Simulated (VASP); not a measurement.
## Geometry relaxation, with input and output: Al6Ir (part 4 of 4)

The same run, continued: Al6Ir (F-43m, 7 atoms in the cell); Kohn-Sham DFT of a periodic cell, PBE, VASP PAW PBE potentials, recommended, no spin polarisation (VASP 6.6.1); cutoff 520 eV, 4×4×4 k-mesh, Gaussian smearing of 0.15 eV. The structure was made by a generator; it need not be a known phase.

Geometry of the input (Å; fractional positions):
```
0.0000  3.8657  3.8657
3.8657  0.0000  3.8657
3.8657  3.8657  0.0000
Al 0.5688  0.9312  0.9312
Al 0.9312  0.5688  0.5688
Al 0.9312  0.9312  0.5688
Al 0.5688  0.5688  0.9312
Al 0.5688  0.9312  0.5688
Al 0.9312  0.5688  0.9312
Ir 0.0000  0.0000  0.0000
```

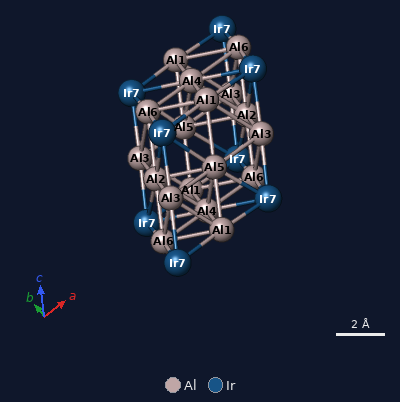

Figure 1. The geometry at step 7, counting from 0 (ball-and-stick view of the cell of the calculation, seen slightly off an axis; atoms are numbered from 1 in the order of the input).

Parts of OUTCAR, continued
```
--------------------------------------- Ionic step       15  -------------------------------------------

 number of electron      27.0000000 magnetization

 Free energy of the ion-electron system (eV)
  ---------------------------------------------------
  ext. energy  EPLUGINS =         0.00000000
  ---------------------------------------------------
  free energy    TOTEN  =       -32.07391986 eV

  energy without entropy =      -32.01479156  energy(sigma->0) =      -32.04435571

 E-fermi :   7.4836     XC(G=0): -10.3932

 val. band max:        7.2202992941   @ k =   0.0000   0.0000   0.0000
 cond. band min:       7.5191244471   @ k =   0.2500   0.0000   0.0000
 fundamental gap:      0.2988251530
 Fermi energy:         7.4836137963

 k-point     1 :       0.0000    0.0000    0.0000
  band No.  band energies     occupation
      1      -3.3185      2.00000
      2       2.2096      2.00000
      3       2.2096      2.00000
      4       2.2096      2.00000
      5       2.6590      2.00000
      6       3.7531      2.00000
      7       3.7531      2.00000
      8       4.3819      2.00000
      9       4.3819      2.00000
     10       4.3819      2.00000
     11       5.9077      2.00000
     12       5.9077      2.00000
     13       5.9077      2.00000
     14       6.2990      2.00000
     15       7.2203      1.98696
     16       7.2203      1.98696
     17       7.2203      1.98696

 k-point     2 :       0.2500    0.0000    0.0000
  band No.  band energies     occupation
      1      -2.8598      2.00000
      2       0.4957      2.00000
      3       2.3008      2.00000
      4       2.3008      2.00000
      5       2.8989      2.00000
      6       3.4110      2.00000
      7       3.4110      2.00000
      8       4.0829      2.00000
      9       4.2066      2.00000
     10       4.2066      2.00000
     11       5.4334      2.00000
     12       6.4015      2.00000
     13       6.4015      2.00000
     14       7.1386      1.99886
     15       7.5191      0.73778
     16       7.5191      0.73777
     17       9.5979      0.00000

 k-point     3 :       0.5000    0.0000    0.0000
  band No.  band energies     occupation
      1      -1.8038      2.00000
      2      -1.1577      2.00000
      3       2.2779      2.00000
      4       2.3898      2.00000
      5       2.3898      2.00000
      6       3.2573      2.00000
      7       3.2573      2.00000
      8       3.8971      2.00000
      9       3.8971      2.00000
     10       4.1964      2.00000
     11       5.8079      2.00000
     12       6.8321      2.00000
     13       6.8321      2.00000
     14       8.0974      0.00000
     15       8.0974      0.00000
     16       8.8297      0.00000
     17       9.0677      0.00000

 k-point     4 :       0.2500    0.2500    0.0000
  band No.  band energies     occupation
      1      -2.7029      2.00000
      2       0.8338      2.00000
      3       1.9287      2.00000
      4       1.9377      2.00000
      5       1.9377      2.00000
      6       2.9718      2.00000
      7       3.9582      2.00000
      8       3.9982      2.00000
      9       3.9982      2.00000
     10       4.6540      2.00000
     11       5.9219      2.00000
     12       6.7017      2.00000
     13       6.7017      2.00000
     14       7.6362      0.15039
     15       8.1339      0.00000
     16       8.4743      0.00000
     17       9.8090      0.00000

 k-point     5 :       0.5000    0.2500    0.0000
  band No.  band energies     occupation
      1      -1.6934      2.00000
      2      -0.5145      2.00000
      3       0.7432      2.00000
      4       1.7444      2.00000
      5       1.9771      2.00000
      6       3.4289      2.00000
      7       3.5569      2.00000
      8       3.9137      2.00000
      9       4.0817      2.00000
     10       5.3507      2.00000
     11       6.4119      2.00000
     12       6.6035      2.00000
     13       7.1902      1.99433
     14       7.5679      0.42685
     15       8.6056      0.00000
     16       9.1634      0.00000
     17       9.7081      0.00000

 k-point     6 :      -0.2500    0.2500    0.0000
  band No.  band energies     occupation
      1      -2.1187      2.00000
      2      -0.1551      2.00000
      3       0.7844      2.00000
      4       2.2253      2.00000
      5       2.4945      2.00000
      6       2.9284      2.00000
      7       3.8139      2.00000
      8       3.9244      2.00000
      9       4.2475      2.00000
     10       5.2356      2.00000
     11       5.5667      2.00000
     12       6.9079      2.00000
     13       7.1464      1.99852
     14       7.1865      1.99492
     15       7.5650      0.44267
     16       8.8589      0.00000
     17       9.8838      0.00000

 k-point     7 :       0.5000    0.5000    0.0000
  band No.  band energies     occupation
      1      -1.1381      2.00000
      2      -0.6085      2.00000
      3       0.2878      2.00000
      4       1.7261      2.00000
      5       1.7261      2.00000
      6       2.3917      2.00000
      7       3.6931      2.00000
      8       3.6931      2.00000
      9       4.1905      2.00000
     10       5.7216      2.00000
     11       6.2476      2.00000
     12       8.4026      0.00000
     13       8.4027      0.00000
     14       8.8645      0.00000
     15       8.8645      0.00000
     16       8.9849      0.00000
     17       9.6600      0.00000

 k-point     8 :      -0.2500    0.5000    0.2500
  band No.  band energies     occupation
      1      -0.6554      2.00000
      2      -0.6422      2.00000
      3      -0.3816      2.00000
      4       0.7274      2.00000
      5       3.0692      2.00000
      6       3.0749      2.00000
      7       3.6882      2.00000
      8       3.6998      2.00000
      9       4.1602      2.00000
     10       6.1205      2.00000
     11       6.1234      2.00000
     12       6.6550      2.00000
     13       6.9442      2.00000
     14       8.0045      0.00000
     15       9.5114      0.00000
     16       9.5131      0.00000
     17       9.6435      0.00000

------------------------ aborting loop because EDIFF is reached ----------------------------------------

  FORCE on cell =-STRESS in cart. coord.  units (eV):
  Direction    XX          YY          ZZ          XY          YZ          ZX
  --------------------------------------------------------------------------------------
  -------------------------------------------------------------------------------------
  Total       -0.0321619     -0.0321619     -0.0321619     -0.0000000      0.0000000     -0.0000000
  in kB       -0.4355341     -0.4355341     -0.4355341     -0.0000000      0.0000000     -0.0000000
  external PRESSURE =      -0.4355341 kB  Pullay stress =       0.0000000 kB

 VOLUME and BASIS-vectors are now :
 -----------------------------------------------------------------------------
  energy-cutoff  :      520.00
  volume of cell :      118.31
      direct lattice vectors                 reciprocal lattice vectors
     0.000000000  3.896428474  3.896428474    -0.128322643  0.128322643  0.128322643
     3.896428474 -0.000000000  3.896428474     0.128322643 -0.128322643  0.128322643
     3.896428474  3.896428474  0.000000000     0.128322643  0.128322643 -0.128322643

 POSITION                                       TOTAL-FORCE (eV/Angst)
 -----------------------------------------------------------------------------------
      0.00124      1.94821      1.94821        -0.014750      0.000000      0.000000
      3.89519      1.94821      1.94821         0.014750      0.000000      0.000000
      1.94821      1.94821      0.00124         0.000000      0.000000     -0.014750
      1.94821      1.94821      3.89519         0.000000      0.000000      0.014750
      1.94821      3.89519      1.94821         0.000000      0.014750      0.000000
      1.94821      0.00124      1.94821         0.000000     -0.014750      0.000000
      0.00000      0.00000      0.00000         0.000000      0.000000      0.000000
 -----------------------------------------------------------------------------------
    total drift:                               -0.000000     -0.000000     -0.000000

  FREE ENERGIE OF THE ION-ELECTRON SYSTEM (eV)
  ---------------------------------------------------
  free  energy   TOTEN  =       -32.0739198582 eV

  energy  without entropy=      -32.0147915559  energy(sigma->0) =      -32.04435571

 reached required accuracy - stopping structural energy minimisation
```

CONTCAR
```
Al6Ir
   1.00000000000000
     0.0000000000000000    3.8964284743343369    3.8964284743343369
     3.8964284743343369   -0.0000000000000000    3.8964284743343369
     3.8964284743343369    3.8964284743343369    0.0000000000000000
  Al              Ir
     6     1
Direct
     0.4998414733207542    0.0001585266792457    0.0001585266792454
     0.0001585266792454    0.4998414733207543    0.4998414733207543
     0.0001585266792457    0.0001585266792457    0.4998414733207542
     0.4998414733207543    0.4998414733207543    0.0001585266792454
     0.4998414733207543    0.0001585266792454    0.4998414733207543
     0.0001585266792457    0.4998414733207543    0.0001585266792457
     0.0000000000000000    0.0000000000000000    0.0000000000000000

  0.00000000E+00  0.00000000E+00  0.00000000E+00
  0.00000000E+00  0.00000000E+00  0.00000000E+00
  0.00000000E+00  0.00000000E+00  0.00000000E+00
  0.00000000E+00  0.00000000E+00  0.00000000E+00
  0.00000000E+00  0.00000000E+00  0.00000000E+00
  0.00000000E+00  0.00000000E+00  0.00000000E+00
  0.00000000E+00  0.00000000E+00  0.00000000E+00
```

Trajectory as extended XYZ (Å, eV, eV/Å), 13 of the 15 frames kept, from step=0 to step=14
```
7
Lattice="0.0000 3.8657 3.8657 3.8657 0.0000 3.8657 3.8657 3.8657 0.0000" Properties=species:S:1:pos:R:3:forces:R:3 step=0 energy=-9.18585
Al    7.1993    5.7986    5.7986   21.8222   0.0000   0.0000
Al    4.3979    5.7986    5.7986  -21.8222   0.0000   0.0000
Al    5.7986    5.7986    7.1993    0.0000   0.0000  21.8222
Al    5.7986    5.7986    4.3979    0.0000   0.0000 -21.8222
Al    5.7986    4.3979    5.7986    0.0000 -21.8222   0.0000
Al    5.7986    7.1993    5.7986    0.0000  21.8222   0.0000
Ir    0.0000    0.0000    0.0000    0.0000   0.0000   0.0000
7
Lattice="0.0000 5.2154 5.2154 5.2154 -0.0000 5.2154 5.2154 5.2154 0.0000" Properties=species:S:1:pos:R:3:forces:R:3 step=1 energy=-19.64004
Al    0.7024    2.6077    2.6077   -0.7765   0.0000   0.0000
Al    4.5130    2.6077    2.6077    0.7765   0.0000   0.0000
Al    2.6077    2.6077    0.7024    0.0000   0.0000  -0.7765
Al    2.6077    2.6077    4.5130    0.0000   0.0000   0.7765
Al    2.6077    4.5130    2.6077    0.0000   0.7765   0.0000
Al    2.6077    0.7024    2.6077    0.0000  -0.7765   0.0000
Ir    5.2154    0.0000    5.2154    0.0000   0.0000   0.0000
7
Lattice="0.0000 5.1238 5.1238 5.1238 -0.0000 5.1238 5.1238 5.1238 0.0000" Properties=species:S:1:pos:R:3:forces:R:3 step=2 energy=-20.61099
Al    0.6199    2.5619    2.5619   -0.5599   0.0000   0.0000
Al    4.5039    2.5619    2.5619    0.5599   0.0000   0.0000
Al    2.5619    2.5619    0.6199    0.0000   0.0000  -0.5599
Al    2.5619    2.5619    4.5039    0.0000   0.0000   0.5599
Al    2.5619    4.5039    2.5619    0.0000   0.5599   0.0000
Al    2.5619    0.6199    2.5619    0.0000  -0.5599   0.0000
Ir    0.0000    0.0000    0.0000    0.0000   0.0000   0.0000
7
Lattice="0.0000 4.4511 4.4511 4.4511 -0.0000 4.4511 4.4511 4.4511 0.0000" Properties=species:S:1:pos:R:3:forces:R:3 step=4 energy=5.10994
Al    0.0757    2.2255    2.2255   -0.1038   0.0000   0.0000
Al    4.3753    2.2255    2.2255    0.1038   0.0000   0.0000
Al    2.2255    2.2255    0.0757    0.0000   0.0000  -0.1038
Al    2.2255    2.2255    4.3753    0.0000   0.0000   0.1038
Al    2.2255    4.3753    2.2255    0.0000   0.1038   0.0000
Al    2.2255    0.0757    2.2255    0.0000  -0.1038   0.0000
Ir    0.0000    0.0000    0.0000    0.0000   0.0000   0.0000
7
Lattice="0.0000 4.4707 4.4707 4.4707 -0.0000 4.4707 4.4707 4.4707 0.0000" Properties=species:S:1:pos:R:3:forces:R:3 step=5 energy=-27.27157
Al    0.0915    2.2354    2.2354   -0.1831   0.0000   0.0000
Al    4.3792    2.2354    2.2354    0.1831   0.0000   0.0000
Al    2.2354    2.2354    0.0915    0.0000   0.0000  -0.1831
Al    2.2354    2.2354    4.3792    0.0000   0.0000   0.1831
Al    2.2354    4.3792    2.2354    0.0000   0.1831   0.0000
Al    2.2354    0.0915    2.2354    0.0000  -0.1831   0.0000
Ir    0.0000    0.0000    0.0000    0.0000   0.0000   0.0000
7
Lattice="-0.0000 4.0108 4.0108 4.0108 -0.0000 4.0108 4.0108 4.0108 0.0000" Properties=species:S:1:pos:R:3:forces:R:3 step=6 energy=-31.65472
Al    0.0750    2.0054    2.0054   -0.6435   0.0000   0.0000
Al    3.9357    2.0054    2.0054    0.6435   0.0000   0.0000
Al    2.0054    2.0054    0.0750    0.0000   0.0000  -0.6435
Al    2.0054    2.0054    3.9357    0.0000   0.0000   0.6435
Al    2.0054    3.9357    2.0054    0.0000   0.6435   0.0000
Al    2.0054    0.0750    2.0054    0.0000  -0.6435   0.0000
Ir    0.0000    0.0000    0.0000    0.0000   0.0000   0.0000
7
Lattice="-0.0000 3.9315 3.9315 3.9315 -0.0000 3.9315 3.9315 3.9315 0.0000" Properties=species:S:1:pos:R:3:forces:R:3 step=7 energy=-31.87062
Al    0.0722    1.9658    1.9658   -0.7958   0.0000   0.0000
Al    3.8593    1.9658    1.9658    0.7958   0.0000   0.0000
Al    1.9658    1.9658    0.0722    0.0000   0.0000  -0.7958
Al    1.9658    1.9658    3.8593    0.0000   0.0000   0.7958
Al    1.9658    3.8593    1.9658    0.0000   0.7958   0.0000
Al    1.9658    0.0722    1.9658    0.0000  -0.7958   0.0000
Ir    0.0000    0.0000    0.0000    0.0000   0.0000   0.0000
7
Lattice="-0.0000 3.9081 3.9081 3.9081 -0.0000 3.9081 3.9081 3.9081 0.0000" Properties=species:S:1:pos:R:3:forces:R:3 step=8 energy=-31.89391
Al    0.0714    1.9540    1.9540   -0.8455   0.0000   0.0000
Al    3.8367    1.9540    1.9540    0.8455   0.0000   0.0000
Al    1.9540    1.9540    0.0714    0.0000   0.0000  -0.8455
Al    1.9540    1.9540    3.8367    0.0000   0.0000   0.8455
Al    1.9540    3.8367    1.9540    0.0000   0.8455   0.0000
Al    1.9540    0.0714    1.9540    0.0000  -0.8455   0.0000
Ir    0.0000    0.0000    0.0000    0.0000   0.0000   0.0000
7
Lattice="-0.0000 3.8968 3.8968 3.8968 -0.0000 3.8968 3.8968 3.8968 0.0000" Properties=species:S:1:pos:R:3:forces:R:3 step=9 energy=-31.89245
Al    0.0710    1.9484    1.9484   -0.8717   0.0000   0.0000
Al    3.8258    1.9484    1.9484    0.8717   0.0000   0.0000
Al    1.9484    1.9484    0.0710    0.0000   0.0000  -0.8717
Al    1.9484    1.9484    3.8258    0.0000   0.0000   0.8717
Al    1.9484    3.8258    1.9484    0.0000   0.8717   0.0000
Al    1.9484    0.0710    1.9484    0.0000  -0.8717   0.0000
Ir    0.0000    0.0000    0.0000    0.0000   0.0000   0.0000
7
Lattice="-0.0000 3.8838 3.8838 3.8838 -0.0000 3.8838 3.8838 3.8838 0.0000" Properties=species:S:1:pos:R:3:forces:R:3 step=10 energy=-32.03468
Al    0.0311    1.9419    1.9419   -0.3885   0.0000   0.0000
Al    3.8527    1.9419    1.9419    0.3885   0.0000   0.0000
Al    1.9419    1.9419    0.0311    0.0000   0.0000  -0.3885
Al    1.9419    1.9419    3.8527    0.0000   0.0000   0.3885
Al    1.9419    3.8527    1.9419    0.0000   0.3885   0.0000
Al    1.9419    0.0311    1.9419    0.0000  -0.3885   0.0000
Ir    0.0000    0.0000    0.0000    0.0000   0.0000   0.0000
7
Lattice="0.0000 3.8750 3.8750 3.8750 -0.0000 3.8750 3.8750 3.8750 0.0000" Properties=species:S:1:pos:R:3:forces:R:3 step=12 energy=-32.06276
Al    0.0040    1.9375    1.9375   -0.0416   0.0000   0.0000
Al    3.8710    1.9375    1.9375    0.0416   0.0000   0.0000
Al    1.9375    1.9375    0.0040    0.0000   0.0000  -0.0416
Al    1.9375    1.9375    3.8710    0.0000   0.0000   0.0416
Al    1.9375    3.8710    1.9375    0.0000   0.0416   0.0000
Al    1.9375    0.0040    1.9375    0.0000  -0.0416   0.0000
Ir    0.0000    0.0000    0.0000    0.0000   0.0000   0.0000
7
Lattice="0.0000 3.9130 3.9130 3.9130 -0.0000 3.9130 3.9130 3.9130 0.0000" Properties=species:S:1:pos:R:3:forces:R:3 step=13 energy=-32.06785
Al    7.8251    5.8694    5.8694    0.0111   0.0000   0.0000
Al    3.9138    5.8694    5.8694   -0.0111   0.0000   0.0000
Al    5.8694    5.8694    7.8251    0.0000   0.0000   0.0111
Al    5.8694    5.8694    3.9138    0.0000   0.0000  -0.0111
Al    5.8694    3.9138    5.8694    0.0000  -0.0111   0.0000
Al    5.8694    7.8251    5.8694    0.0000   0.0111   0.0000
Ir    0.0000    0.0000    0.0000    0.0000   0.0000   0.0000
7
Lattice="0.0000 3.8964 3.8964 3.8964 -0.0000 3.8964 3.8964 3.8964 0.0000" Properties=species:S:1:pos:R:3:forces:R:3 step=14 energy=-32.07392
Al    0.0012    1.9482    1.9482   -0.0148   0.0000   0.0000
Al    3.8952    1.9482    1.9482    0.0148   0.0000   0.0000
Al    1.9482    1.9482    0.0012    0.0000   0.0000  -0.0148
Al    1.9482    1.9482    3.8952    0.0000   0.0000   0.0148
Al    1.9482    3.8952    1.9482    0.0000   0.0148   0.0000
Al    1.9482    0.0012    1.9482    0.0000  -0.0148   0.0000
Ir    0.0000    0.0000    0.0000    0.0000   0.0000   0.0000
```

Key numbers

```csv
quantity,value
outcome,converged
space group (tolerance 0.01 Å),F-43m (216) → Fm-3m (225)
electrons treated,27
free energy,−32.0739 eV
Fermi energy,7.484 eV
gap on the k-point mesh,none (metallic)
pressure,−0.04 GPa
final volume,118.31 Å³
largest force (length of the vector) at the end,0.015 eV/Å
final cell,"a = 5.510 Å, b = 5.510 Å, c = 5.510 Å, α = 60.00°, β = 60.00°, γ = 60.00°"
hardware,"1 thread of Intel Xeon (Sapphire Rapids), 64 GiB of memory available, shared host"
wall time,1.7 min
peak memory,0.18 GiB
```

Remarks

Spin–orbit coupling is left out, which matters for Ir.

Follow-up:

The output of the VASP run above holds a warning:

```
Your highest band is occupied at some k-points! Unless you are
performing a calculation for an insulator or semiconductor, without
unoccupied bands, you have included TOO FEW BANDS!! Please increase
the parameter NBANDS in file INCAR to ensure that the highest band
is unoccupied at all k-points. It is always recommended to include
a few unoccupied bands to accelerate the convergence of
molecular-dynamics runs (even for insulators or semiconductors),
since the presence of unoccupied bands improves wavefunction
prediction and helps to suppress 'band-crossings'.
```

With 17 bands the highest one wasn't always empty. A run without an empty band can't tell whether further states should be occupied, and if they should, its results are off.

So the calculation was run again with this line in the INCAR, all else as before:

```
NBANDS = 24
```

The warning no longer appears.

|  | first run | second run |
| --- | --- | --- |
| energy per atom, σ → 0 (eV) | -4.5778 | -4.5777 |
| relaxed volume per atom (Å³) | 16.90 | 16.89 |
| relaxed length of the first cell vector (Å) | 5.510 | 5.509 |

Here the values hardly move, which could only be known by checking.

Both runs used VASP 6.6.1, the later one in a build with local bug fixes. The second took 112 s on one core of an Intel Xeon 6975P-C, on a shared host.

Command line:

```sh
cat potpaw_PBE.64/Al/POTCAR potpaw_PBE.64/Ir/POTCAR > POTCAR
mpirun -np 1 vasp_std > vasp.out
```
